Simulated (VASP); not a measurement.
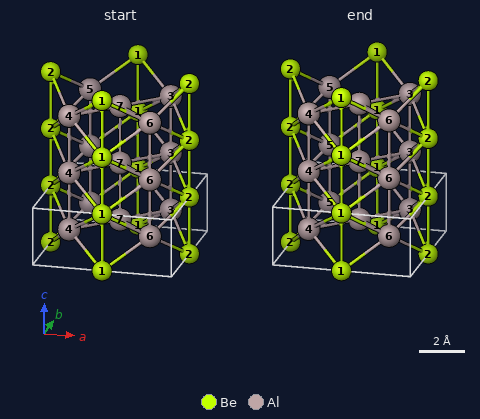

The structure of a crystal of Be2Al5 (a generated structure, set up in P4/mmm) before (left) and after (right) a relaxation, at one scale.

The picture is a ball-and-stick view of the cell of the calculation, repeated 1 × 1 × 3 with one cell outlined, seen from a free direction.

The run lets cell and atoms move.

These are results of VASP, Kohn-Sham DFT of a periodic cell, PBE, VASP PAW PBE potentials, recommended, not measurements.

Input file:
```
ALGO = Normal
EDIFF = 1E-6
EDIFFG = -0.02
ENCUT = 600
GGA = PE
IBRION = 2
ISIF = 3
ISMEAR = -1
LASPH = T
LCHARG = F
LREAL = F
LWAVE = F
NELM = 80
NSW = 60
PREC = Accurate
SIGMA = 0.05
```

Command:
```bash
cat potpaw_PBE.64/Be/POTCAR potpaw_PBE.64/Al/POTCAR > POTCAR
mpirun -np 1 vasp_std > vasp.out
```

### What changed between the two?

The largest moves relative to the cell, 0.009 Å, are those of Al3, Al4, Al5 and Al6. Al4 goes along [−1 −1 0]. Be stays in place. The volume changes by +0.2 %, with a = b 6.411 → 6.362 Å (−0.8 %), c 2.688 → 2.734 Å (+1.7 %). Some distances before and after: Al3–Al3 2.688 → 2.734 Å, Be1–Be1 2.688 → 2.734 Å, Al3–Al5 2.684 → 2.651 Å, Al3–Al7 2.635 → 2.624 Å. The space group stays P4/mmm (No. 123). Over 12 geometry steps the energy falls by 1.8 meV per atom. Largest force component: 0.028 eV/Å at the start, 0.0063 eV/Å at the end. Pressure: 0.33 GPa at the start and 0.00 GPa at the end.

Cost: the PBE cell relaxation behind this (7 atoms in its input) took 58 s on one MPI rank of Intel Xeon 6975P-C (Granite Rapids). The host was shared, so the time is rough.

Checking the settings:

The output of the VASP run above holds a warning:

```
Your highest band is occupied at some k-points! Unless you are
performing a calculation for an insulator or semiconductor, without
unoccupied bands, you have included TOO FEW BANDS!! Please increase
the parameter NBANDS in file INCAR to ensure that the highest band
is unoccupied at all k-points. It is always recommended to include
a few unoccupied bands to accelerate the convergence of
molecular-dynamics runs (even for insulators or semiconductors),
since the presence of unoccupied bands improves wavefunction
prediction and helps to suppress 'band-crossings'.
```

With 13 bands the highest one wasn't always empty. A run without an empty band can't tell whether further states should be occupied, and if they should, its results are off.

The run was repeated with this line in the INCAR, and nothing else changed:

```
NBANDS = 19
```

The warning no longer appears.

|  | first run | second run |
| --- | --- | --- |
| relaxed length of the first cell vector (Å) | 6.362 | 6.362 |
| relaxed length of the third cell vector (Å) | 2.734 | 2.734 |

Here the values hardly move, which could only be known by checking.

Both runs used VASP 6.6.1, the later one in a build with local bug fixes. The second took 113 s on one core of an Intel Xeon 6975P-C, on a shared host.
